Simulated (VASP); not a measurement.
Geometry relaxation, with input and output: Be4TeSe3 (part 3 of 4)

The same run, continued: Be4TeSe3 (8 atoms in the cell); Kohn-Sham DFT of a periodic cell, PBE, VASP PAW PBE potentials, recommended, no spin polarisation (VASP 6.6.1); cutoff 520 eV, 5×5×5 k-mesh, Gaussian smearing of 0.05 eV. The structure was built on a prototype by a generator; it need not be a known phase.

Geometry of the input (Å; fractional positions):
```
-2.6796  2.6687  5.1923
2.6361  -2.5529  5.1126
2.6836  2.5569  -5.1344
Be 0.3487  0.8738  0.9891
Be 0.8657  0.3449  0.9805
Be 0.6444  0.6262  0.5241
Be 0.1132  0.1198  0.4633
Te 0.4709  0.4701  0.9769
Se 0.7607  0.2894  0.5356
Se 0.2581  0.7782  0.5290
Se 0.9709  0.9730  0.9598
```

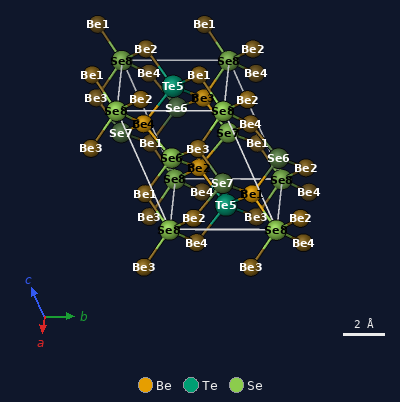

*The geometry at step 5, counting from 0 (ball-and-stick view of the reduced cell, seen at an oblique angle; neighbours outside the cell are drawn fainter; atoms are numbered from 1 in the order of the input).*

Parts of OUTCAR, continued
```
 VOLUME and BASIS-vectors are now :
 -----------------------------------------------------------------------------
  energy-cutoff  :      520.00
  volume of cell :      149.48
      direct lattice vectors                 reciprocal lattice vectors
    -2.654319903  2.655345191  5.303142441     0.000003564  0.188297258  0.094286594
     2.652124500 -2.656240403  5.304607056     0.188446991  0.000022895  0.094309706
     2.654240418  2.655972707 -5.304273022     0.188462422  0.188280020  0.000054894

 POSITION                                       TOTAL-FORCE (eV/Angst)
 -----------------------------------------------------------------------------------
      4.05227      1.23135      1.34525         0.001406     -0.007024      0.003983
      1.25679      4.02958      1.34370         0.000593     -0.010763      0.003408
      1.39550      1.36684      3.89201        -0.005770      0.005110     -0.015712
      1.25554      1.22734     -1.41088        -0.006857     -0.002609     -0.009864
      2.65230      2.62488     -0.03234         0.002493      0.013631     -0.003284
      0.00143      2.63005      2.61793        -0.001396     -0.015663      0.010984
      2.65579     -0.02698      2.61780        -0.013000     -0.004245      0.010523
      2.64877      2.62387      5.26963         0.022530      0.021562     -0.000037
 -----------------------------------------------------------------------------------
    total drift:                                0.008800     -0.019582      0.019953

  FREE ENERGIE OF THE ION-ELECTRON SYSTEM (eV)
  ---------------------------------------------------
  free  energy   TOTEN  =       -34.0094748001 eV

  energy  without entropy=      -34.0094748001  energy(sigma->0) =      -34.00947480

--------------------------------------- Ionic step       15  -------------------------------------------

 number of electron      31.9999995 magnetization

------------------------ aborting loop because EDIFF is reached ----------------------------------------

  FORCE on cell =-STRESS in cart. coord.  units (eV):
  Direction    XX          YY          ZZ          XY          YZ          ZX
  --------------------------------------------------------------------------------------
  -------------------------------------------------------------------------------------
  Total       -0.0381979     -0.0657061     -0.0745225      0.0069081      0.0255030      0.0238086
  in kB       -0.4094555     -0.7043252     -0.7988316      0.0740499      0.2733754      0.2552122
  external PRESSURE =      -0.6375375 kB  Pullay stress =       0.0000000 kB

 VOLUME and BASIS-vectors are now :
 -----------------------------------------------------------------------------
  energy-cutoff  :      520.00
  volume of cell :      149.47
      direct lattice vectors                 reciprocal lattice vectors
    -2.654007063  2.655035215  5.302948101    -0.000006301  0.188307002  0.094291240
     2.651950829 -2.656066533  5.304550392     0.188454389  0.000015470  0.094309466
     2.654170938  2.656041990 -5.304146775     0.188462429  0.188279918  0.000054838

 POSITION                                       TOTAL-FORCE (eV/Angst)
 -----------------------------------------------------------------------------------
      4.05225      1.23159      1.34526         0.000822     -0.007401      0.005025
      1.25717      4.02955      1.34355        -0.000844     -0.011371      0.004777
      1.39549      1.36676      3.89176        -0.005196      0.004470     -0.014251
      1.25545      1.22725     -1.41069        -0.006607     -0.003030     -0.009548
      2.65217      2.62491     -0.03247         0.003917      0.012670     -0.002720
      0.00163      2.62991      2.61794        -0.004166     -0.012538      0.006986
      2.65578     -0.02697      2.61782        -0.012384     -0.003787      0.010078
      2.64864      2.62376      5.26957         0.024459      0.020987     -0.000345
 -----------------------------------------------------------------------------------
    total drift:                                0.005298     -0.016391      0.016447

  FREE ENERGIE OF THE ION-ELECTRON SYSTEM (eV)
  ---------------------------------------------------
  free  energy   TOTEN  =       -34.0094759648 eV

  energy  without entropy=      -34.0094759648  energy(sigma->0) =      -34.00947596

--------------------------------------- Ionic step       16  -------------------------------------------

 number of electron      31.9999995 magnetization

 Free energy of the ion-electron system (eV)
  ---------------------------------------------------
  ext. energy  EPLUGINS =         0.00000000
  ---------------------------------------------------
  free energy    TOTEN  =       -34.00961049 eV

  energy without entropy =      -34.00961049  energy(sigma->0) =      -34.00961049

 E-fermi :   4.0102     XC(G=0):  -9.2566

 val. band max:        3.7467995376   @ k =   0.0000   0.0000   0.0000
 cond. band min:       6.0718798559   @ k =   0.0000   0.0000   0.0000
 fundamental gap:      2.3250803183
 Fermi energy:         4.0101713943

 k-point     1 :       0.0000    0.0000    0.0000
  band No.  band energies     occupation
      1      -9.8004      2.00000
      2      -8.4692      2.00000
      3      -8.4184      2.00000
      4      -6.4163      2.00000
      5      -1.3083      2.00000
      6      -0.7055      2.00000
      7      -0.7025      2.00000
      8      -0.0071      2.00000
      9      -0.0045      2.00000
     10       0.4582      2.00000
     11       0.5397      2.00000
     12       1.1123      2.00000
     13       1.1157      2.00000
     14       3.7260      2.00000
     15       3.7432      2.00000
     16       3.7468      2.00000
     17       6.0719      0.00000
     18       7.4461      0.00000
     19       7.7831      0.00000
     20       8.3489      0.00000
     21       8.3542      0.00000

 k-point     2 :       0.2000    0.0000    0.0000
  band No.  band energies     occupation
      1      -9.6668      2.00000
      2      -8.5351      2.00000
      3      -8.4960      2.00000
      4      -6.5178      2.00000
      5      -1.1204      2.00000
      6      -0.8525      2.00000
      7      -0.7748      2.00000
      8      -0.2614      2.00000
      9       0.2138      2.00000
     10       0.8074      2.00000
     11       0.8802      2.00000
     12       1.1613      2.00000
     13       1.3671      2.00000
     14       2.6601      2.00000
     15       3.2308      2.00000
     16       3.5369      2.00000
     17       6.8513      0.00000
     18       7.9534      0.00000
     19       8.0775      0.00000
     20       8.1736      0.00000
     21       8.5554      0.00000

 k-point     3 :       0.4000    0.0000    0.0000
  band No.  band energies     occupation
      1      -9.3272      2.00000
      2      -8.8194      2.00000
      3      -8.5663      2.00000
      4      -6.6952      2.00000
      5      -0.9496      2.00000
      6      -0.7937      2.00000
      7      -0.4046      2.00000
      8      -0.2074      2.00000
      9       0.2021      2.00000
     10       0.7547      2.00000
     11       1.0359      2.00000
     12       1.1172      2.00000
     13       1.9578      2.00000
     14       1.9961      2.00000
     15       2.2266      2.00000
     16       3.0647      2.00000
     17       7.7428      0.00000
     18       7.9791      0.00000
     19       8.4095      0.00000
     20       8.7481      0.00000
     21       9.3164      0.00000

 k-point     4 :      -0.0000    0.2000   -0.0000
  band No.  band energies     occupation
      1      -9.6666      2.00000
      2      -8.5347      2.00000
      3      -8.4964      2.00000
      4      -6.5177      2.00000
      5      -1.1201      2.00000
      6      -0.8522      2.00000
      7      -0.7760      2.00000
      8      -0.2626      2.00000
      9       0.2099      2.00000
     10       0.8068      2.00000
     11       0.8801      2.00000
     12       1.1638      2.00000
     13       1.3705      2.00000
     14       2.6592      2.00000
     15       3.2279      2.00000
     16       3.5398      2.00000
     17       6.8529      0.00000
     18       7.9573      0.00000
     19       8.0733      0.00000
     20       8.1771      0.00000
     21       8.5526      0.00000

 k-point     5 :       0.2000    0.2000   -0.0000
  band No.  band energies     occupation
      1      -9.4963      2.00000
      2      -8.6211      2.00000
      3      -8.5807      2.00000
      4      -6.6293      2.00000
      5      -1.1647      2.00000
      6      -1.0251      2.00000
      7      -0.9434      2.00000
      8       0.3362      2.00000
      9       0.4617      2.00000
     10       0.6774      2.00000
     11       1.0764      2.00000
     12       1.3444      2.00000
     13       1.6584      2.00000
     14       1.8346      2.00000
     15       3.3063      2.00000
     16       3.3488      2.00000
     17       7.0560      0.00000
     18       7.4439      0.00000
     19       7.5157      0.00000
     20       7.9894      0.00000
     21       8.9982      0.00000

 [... the levels of 18 k-points are left out ...]

 k-point    24 :      -0.0000    0.4000    0.2000
  band No.  band energies     occupation
      1      -9.1752      2.00000
      2      -8.8569      2.00000
      3      -8.6459      2.00000
      4      -6.7476      2.00000
      5      -1.2826      2.00000
      6      -1.1491      2.00000
      7      -0.6033      2.00000
      8      -0.3096      2.00000
      9       0.4533      2.00000
     10       0.8850      2.00000
     11       1.4159      2.00000
     12       1.6257      2.00000
     13       1.8066      2.00000
     14       2.1344      2.00000
     15       2.5899      2.00000
     16       3.0425      2.00000
     17       7.5774      0.00000
     18       7.9605      0.00000
     19       8.1835      0.00000
     20       8.4983      0.00000
     21       9.1122      0.00000

 [... further k-points ...]

------------------------ aborting loop because EDIFF is reached ----------------------------------------

  FORCE on cell =-STRESS in cart. coord.  units (eV):
  Direction    XX          YY          ZZ          XY          YZ          ZX
  --------------------------------------------------------------------------------------
  -------------------------------------------------------------------------------------
  Total        0.0243448      0.0254491      0.0175856      0.0115192     -0.0153480     -0.0113551
  in kB        0.2612384      0.2730877      0.1887063      0.1236099     -0.1646958     -0.1218490
  external PRESSURE =       0.2410108 kB  Pullay stress =       0.0000000 kB

 VOLUME and BASIS-vectors are now :
 -----------------------------------------------------------------------------
  energy-cutoff  :      520.00
  volume of cell :      149.31
      direct lattice vectors                 reciprocal lattice vectors
    -2.653407162  2.656223923  5.300296542     0.000015123  0.188347802  0.094286459
     2.652989024 -2.653899606  5.301037331     0.188460305  0.000021643  0.094335181
     2.652556290  2.652861601 -5.299814751     0.188518904  0.188386572 -0.000033868

 POSITION                                       TOTAL-FORCE (eV/Angst)
 -----------------------------------------------------------------------------------
      4.05132      1.22949      1.34588         0.005766     -0.004244     -0.002109
      1.25511      4.02674      1.34506         0.009591     -0.003783     -0.002529
      1.39561      1.36775      3.88995         0.005971      0.012724     -0.005474
      1.25474      1.22652     -1.41089         0.006310      0.006943     -0.002269
      2.65238      2.62423     -0.03070        -0.007234     -0.003277     -0.005796
      0.00096      2.62871      2.61723        -0.007041     -0.006764      0.006490
      2.65450     -0.02649      2.61721        -0.010564     -0.007778      0.006512
      2.65165      2.62582      5.26734        -0.002799      0.006178      0.005176
 -----------------------------------------------------------------------------------
    total drift:                               -0.001367     -0.014547      0.018895

  FREE ENERGIE OF THE ION-ELECTRON SYSTEM (eV)
  ---------------------------------------------------
  free  energy   TOTEN  =       -34.0096104934 eV

  energy  without entropy=      -34.0096104934  energy(sigma->0) =      -34.00961049

 reached required accuracy - stopping structural energy minimisation
```

CONTCAR
```
Be4TeSe3
   1.00000000000000
    -2.6534071622960589    2.6562239228310545    5.3002965422280237
     2.6529890236186935   -2.6538996059311954    5.3010373314402290
     2.6525562896548371    2.6528616009485226   -5.2998147513047327
  Be              Te              Se
     4     1     3
Direct
     0.3585314833470743    0.8905030219744968    0.9953248786502131
     0.8852666682824665    0.3635116963210495    0.9951493149980822
     0.6244034140912956    0.6300053839735968    0.5206319760853884
     0.0980030663930548    0.1033993306035794    0.4676506759427125
     0.4914142457400924    0.4970283542294117    0.9943946141426426
     0.7418818358547542    0.2471338830938386    0.4953062835549752
     0.2418171692456103    0.7471624357668710    0.4953443365803626
     0.9912467070456504    0.9966831240371571    0.9943771300456284

  0.00000000E+00  0.00000000E+00  0.00000000E+00
  0.00000000E+00  0.00000000E+00  0.00000000E+00
  0.00000000E+00  0.00000000E+00  0.00000000E+00
  0.00000000E+00  0.00000000E+00  0.00000000E+00
  0.00000000E+00  0.00000000E+00  0.00000000E+00
  0.00000000E+00  0.00000000E+00  0.00000000E+00
  0.00000000E+00  0.00000000E+00  0.00000000E+00
  0.00000000E+00  0.00000000E+00  0.00000000E+00
```

Trajectory as extended XYZ (Å, eV, eV/Å), 16 frames, from step=0 to step=15
```
8
Lattice="-2.6796 2.6687 5.1923 2.6361 -2.5529 5.1126 2.6836 2.5569 -5.1344" Properties=species:S:1:pos:R:3:forces:R:3 step=0 energy=-32.82379
Be    4.0234    1.2286    1.1998    0.3734   0.1904   0.9138
Be    1.2207    3.9367    1.2244    0.6390   0.1858   0.9852
Be    1.3305    1.4612    3.8561    0.5650  -1.4169  -1.0262
Be    1.2558    1.1807   -1.1781   -0.6621  -0.9188  -1.9231
Te    2.5990    2.5541   -0.1671    1.0925   0.9256   2.0520
Se    0.1616    2.6608    2.6795   -1.8982   0.3784  -1.5778
Se    2.7793    0.0548    2.6028   -1.0541  -0.3477  -0.6847
Se    2.5391    2.5612    5.0874    0.9446   1.0033   1.2609
8
Lattice="-2.6430 2.7070 5.3041 2.7704 -2.6487 5.3409 2.6878 2.6934 -5.2751" Properties=species:S:1:pos:R:3:forces:R:3 step=1 energy=-33.69485
Be    4.1769    1.3026    1.3450    0.0911   0.2087   0.5747
Be    1.3352    4.0799    1.3115    0.1588   0.3544   0.5835
Be    1.4670    1.4274    3.9470    0.3160   0.0475  -0.4481
Be    1.2433    1.1913   -1.2994    0.3394   0.3920  -0.5750
Te    2.7395    2.7064   -0.0417   -0.0507  -0.3722   0.3779
Se    0.1354    2.7540    2.6750   -0.5958  -0.4308  -0.2499
Se    2.8426    0.0448    2.7000   -0.5049  -0.2296  -0.2682
Se    2.7574    2.6862    5.3463    0.2461   0.0300   0.0051
8
Lattice="-2.6435 2.7065 5.3027 2.7686 -2.6475 5.3379 2.6877 2.6916 -5.2733" Properties=species:S:1:pos:R:3:forces:R:3 step=2 energy=-33.69487
Be    4.1749    1.3016    1.3430    0.0946   0.2098   0.5804
Be    1.3337    4.0780    1.3103    0.1647   0.3541   0.5891
Be    1.4652    1.4278    3.9458    0.3211   0.0389  -0.4550
Be    1.2435    1.1912   -1.2978    0.3363   0.3857  -0.5862
Te    2.7376    2.7044   -0.0434   -0.0458  -0.3642   0.3860
Se    0.1358    2.7528    2.6751   -0.6133  -0.4318  -0.2581
Se    2.8417    0.0449    2.6987   -0.5077  -0.2316  -0.2743
Se    2.7545    2.6845    5.3429    0.2501   0.0391   0.0181
8
Lattice="-2.6443 2.6638 5.2831 2.7016 -2.6545 5.3093 2.6731 2.6831 -5.2789" Properties=species:S:1:pos:R:3:forces:R:3 step=3 energy=-33.92130
Be    4.1079    1.2831    1.3396    0.1304   0.0866   0.3678
Be    1.3069    4.0479    1.3128    0.1080   0.2676   0.3946
Be    1.4346    1.3839    3.8833    0.0633   0.0346  -0.0910
Be    1.2412    1.1944   -1.3474    0.1788   0.2654  -0.2393
Te    2.6954    2.6609   -0.0391   -0.0182  -0.1416   0.0287
Se    0.0672    2.6965    2.6262   -0.3101  -0.3774  -0.1092
Se    2.7511    0.0110    2.6511   -0.3186  -0.2043  -0.2184
Se    2.6918    2.6363    5.2997    0.1664   0.0691  -0.1332
8
Lattice="-2.6450 2.6296 5.2674 2.6479 -2.6601 5.2864 2.6614 2.6763 -5.2834" Properties=species:S:1:pos:R:3:forces:R:3 step=4 energy=-33.98126
Be    1.3927   -1.4083    6.6201    0.0784  -0.1088   0.1105
Be    1.2852    4.0236    1.3146   -0.0196   0.1187   0.1531
Be    1.4101    1.3489    3.8334   -0.1513   0.0790   0.2120
Be    1.2394    1.1970   -1.3871    0.0474   0.1905   0.0492
Te    2.6615    2.6260   -0.0357   -0.0232   0.0157  -0.2645
Se    0.0128    2.6518    2.5874    0.0528  -0.2518   0.0778
Se    2.6791   -0.0159    2.6132   -0.0705  -0.1409  -0.0807
Se    2.6414    2.5976    5.2651    0.0861   0.0976  -0.2574
8
Lattice="-2.6450 2.6313 5.2682 2.6505 -2.6598 5.2875 2.6620 2.6767 -5.2832" Properties=species:S:1:pos:R:3:forces:R:3 step=5 energy=-33.98137
Be    1.3947   -1.4079    6.6201    0.0831  -0.0960   0.1241
Be    1.2862    4.0248    1.3145   -0.0113   0.1284   0.1657
Be    1.4113    1.3506    3.8358   -0.1409   0.0769   0.1962
Be    1.2395    1.1969   -1.3852    0.0544   0.1943   0.0340
Te    2.6631    2.6277   -0.0359   -0.0181   0.0081  -0.2421
Se    0.0155    2.6540    2.5893    0.0326  -0.2585   0.0674
Se    2.6825   -0.0146    2.6150   -0.0890  -0.1508  -0.0921
Se    2.6438    2.5994    5.2668    0.0893   0.0976  -0.2531
8
Lattice="-2.6670 2.6561 5.2933 2.6533 -2.6631 5.2921 2.6575 2.6534 -5.2975" Properties=species:S:1:pos:R:3:forces:R:3 step=6 energy=-34.00035
Be    1.3945   -1.4062    6.6431    0.0206  -0.1120  -0.0545
Be    1.2637    4.0310    1.3363   -0.0207  -0.0127  -0.0270
Be    1.3909    1.3554    3.8553   -0.0451   0.0193   0.0976
Be    1.2396    1.2000   -1.3905    0.0503   0.0928  -0.0595
Te    2.6488    2.6147   -0.0461   -0.0141   0.0591   0.0057
Se   -0.0042    2.6442    2.6037    0.0334  -0.0968   0.0979
Se    2.6695   -0.0321    2.6109   -0.0531  -0.0229   0.0156
Se    2.6269    2.6039    5.2689    0.0286   0.0733  -0.0758
8
Lattice="-2.6700 2.6594 5.2967 2.6537 -2.6635 5.2928 2.6569 2.6503 -5.2994" Properties=species:S:1:pos:R:3:forces:R:3 step=7 energy=-34.00055
Be    1.3944   -1.4059    6.6462    0.0117  -0.1157  -0.0804
Be    1.2606    4.0318    1.3392   -0.0241  -0.0329  -0.0548
Be    1.3881    1.3561    3.8580   -0.0321   0.0119   0.0829
Be    1.2396    1.2004   -1.3913    0.0488   0.0780  -0.0735
Te    2.6468    2.6129   -0.0475   -0.0161   0.0643   0.0345
Se   -0.0069    2.6429    2.6057    0.0273  -0.0649   0.1002
Se    2.6677   -0.0345    2.6103   -0.0406  -0.0032   0.0386
Se    2.6246    2.6045    5.2692    0.0251   0.0625  -0.0474
8
Lattice="-2.6590 2.6598 5.3018 2.6549 -2.6552 5.2996 2.6539 2.6499 -5.3002" Properties=species:S:1:pos:R:3:forces:R:3 step=8 energy=-34.00548
Be    4.0551    1.2441    1.3513   -0.0048  -0.0628  -0.0481
Be    1.2665    4.0347    1.3447   -0.0385  -0.0324  -0.0264
Be    1.3911    1.3627    3.8714    0.0128   0.0142   0.0664
Be    1.2429    1.2079   -1.3949    0.0477   0.0592  -0.0546
Te    2.6488    2.6205   -0.0425   -0.0025   0.0194   0.0515
Se    0.0013    2.6383    2.6169   -0.0057  -0.0283   0.0216
Se    2.6660   -0.0304    2.6172   -0.0267   0.0128   0.0117
Se    2.6364    2.6176    5.2750    0.0177   0.0180  -0.0220
8
Lattice="-2.6496 2.6601 5.3062 2.6559 -2.6481 5.3054 2.6514 2.6497 -5.3008" Properties=species:S:1:pos:R:3:forces:R:3 step=9 energy=-34.00671
Be    4.0583    1.2440    1.3551   -0.0226  -0.0223  -0.0246
Be    1.2716    4.0371    1.3494   -0.0523  -0.0338  -0.0047
Be    1.3937    1.3684    3.8828    0.0510   0.0137   0.0502
Be    1.2458    1.2142   -1.3980    0.0466   0.0412  -0.0398
Te    2.6506    2.6269   -0.0382    0.0086  -0.0288   0.0695
Se    0.0083    2.6344    2.6264   -0.0295   0.0198  -0.0478
Se    2.6646   -0.0268    2.6231   -0.0183   0.0286  -0.0146
Se    2.6465    2.6288    5.2800    0.0165  -0.0184   0.0117
```

(Continued in part 4 of 4.)

The PBE cell relaxation behind this (8 atoms in its input) needed 6.7 min (wall time) on 2 MPI ranks of Intel Xeon Platinum 8488C (Sapphire Rapids). The command was `mpirun -np 2 vasp_std > vasp.out`. The host was shared with other jobs, which can slow a run.

Refining the calculation:

The output of the VASP run above holds a warning:

```
You have a (more or less) 'small supercell' and for smaller cells
it is recommended to use the reciprocal-space projection scheme!
The real-space optimization is not efficient for small cells and it
is also less accurate ...
Therefore, set LREAL=.FALSE. in the INCAR file.
```

LREAL = Auto evaluates the projectors on a real-space grid. That approximation is meant to save time in large cells, and LREAL = .FALSE. avoids its error.

The run was repeated with this line in the INCAR, and nothing else changed:

```
LREAL = .FALSE.
```

The warning no longer appears.

|  | first run | second run |
| --- | --- | --- |
| energy per atom, σ → 0 (eV) | -4.2512 | -4.2510 |
| relaxed volume per atom (Å³) | 18.66 | 18.69 |

Here the values hardly move, which could only be known by checking.

Both runs used VASP 6.6.1, the later one in a build with local bug fixes. The second took 6.9 min on one core of an Intel Xeon 6975P-C, on a shared host.
